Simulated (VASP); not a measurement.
System: BiOCl, space group P4/nmm (No. 129), 6 atoms in the cell; a = 3.886 Å, c = 7.349 Å (tetragonal axes). Starting point: PBEsol, VASP PAW PBE potentials, release 64 (Bi_d_GW, Cl_GW, O_GW), no spin polarisation, no spin-orbit coupling, 4×4×2 k mesh, 500 eV cutoff, Gaussian smearing of 0.01 eV (VASP 6.6.1). Many-body step: G0W0 with GW iterations 1, cutoff of the response function 120 eV, frequency points 50 and empty bands 331.

In PBEsol the smallest gap over these k points is 2.61 eV, with direct gaps of 2.91 eV at Z, 4.17 eV at (0.25, 0.00, 0.50) and 4.42 eV at R.

Question: What does G0W0 give?

Answer: Over the k points that were corrected, the smallest gap goes from 2.61 eV in PBEsol (R to Z) to 4.27 eV in G0W0 ((0.25, 0.00, 0.50) to Z), a change of +1.66 eV (+64 %). Counted from the valence top, the lowest empty level moves by +1.66 eV at Z, +1.84 eV at (0.25, 0.00, 0.50) and +1.82 eV at R; over the 12 points that were corrected the shifts run from +1.66 to +1.90 eV: a spread of 0.24 eV on a mean of 1.81 eV, so one scissor shift describes this level only roughly. The top filled level also moves against the valence top, by −0.31 eV at (0.50, 0.25, 0.50). The quasiparticle weight (renormalisation factor) lies between 0.77 and 0.84 for the top filled and first empty levels.

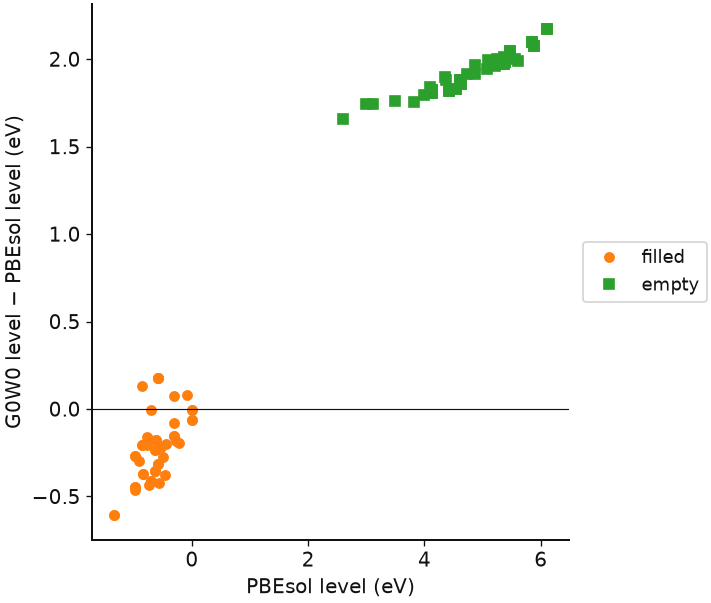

Change of each level from PBEsol to G0W0 against its PBEsol energy, both sets counted from their own valence top.

```csv
k point,PBEsol direct gap (eV),G0W0 direct gap (eV)
Z,2.91,4.73
"(0.25, 0.00, 0.50)",4.17,5.93
R,4.42,6.30
```

The k mesh is coarse (spacing up to 0.43 Å⁻¹), so the values aren't converged. Bands, screening cutoff and mesh are small and nothing is extrapolated, so the quasiparticle values aren't converged. The PAW data sets were made with another functional. Spin-orbit coupling is left out, which matters for Bi.

Time and hardware: the VASP run behind this (6 atoms in its input) took 14 min (wall time) on 4 MPI ranks of Intel Xeon Platinum 8488C (Sapphire Rapids). Command: `mpirun -np 4 vasp_std > vasp.out`. The host was shared, so the time is rough.

Checking the settings:

The output of the VASP run above holds a warning:

```
Automatic setting of frequency mesh for GW failed. Frequency mesh
properly not suitable for determining QP energies. Consider
increasing number of kpoints.
```

The frequency grid, with NOMEGA = 50 and OMEGAMAX left to VASP, is too coarse for a Kohn–Sham gap of 2.61 eV. The warning speaks of k-points, but it appears when OMEGAMAX/NOMEGA is more than about half the Kohn–Sham gap, and a denser frequency grid ends it on the same k mesh.

So the calculation was run again with these lines in the INCAR, all else as before:

```
NOMEGA = 96
OMEGAMAX = 30
```

The warning no longer appears. A third run, with NOMEGA = 192, tests whether that is enough.

|  | first run | second run | third run |
| --- | --- | --- | --- |
| quasiparticle gap (eV) | 4.27 | 3.61 | 3.60 |
| least direct quasiparticle gap (eV) | 4.73 | 4.02 | 4.01 |

The coarse grid made the gap 0.66 eV wider than the second run's. Refining further moves it by only 0.01 eV, so about 3.60 eV is the value to keep from these settings. The k mesh, the bands and the response cutoff are unchanged, so this says nothing about their convergence.

All runs used VASP 6.6.1, the later ones in a build with local bug fixes that don't change this comparison. The second took 50 min on one core of an Intel Xeon 6975P-C, on a shared host.
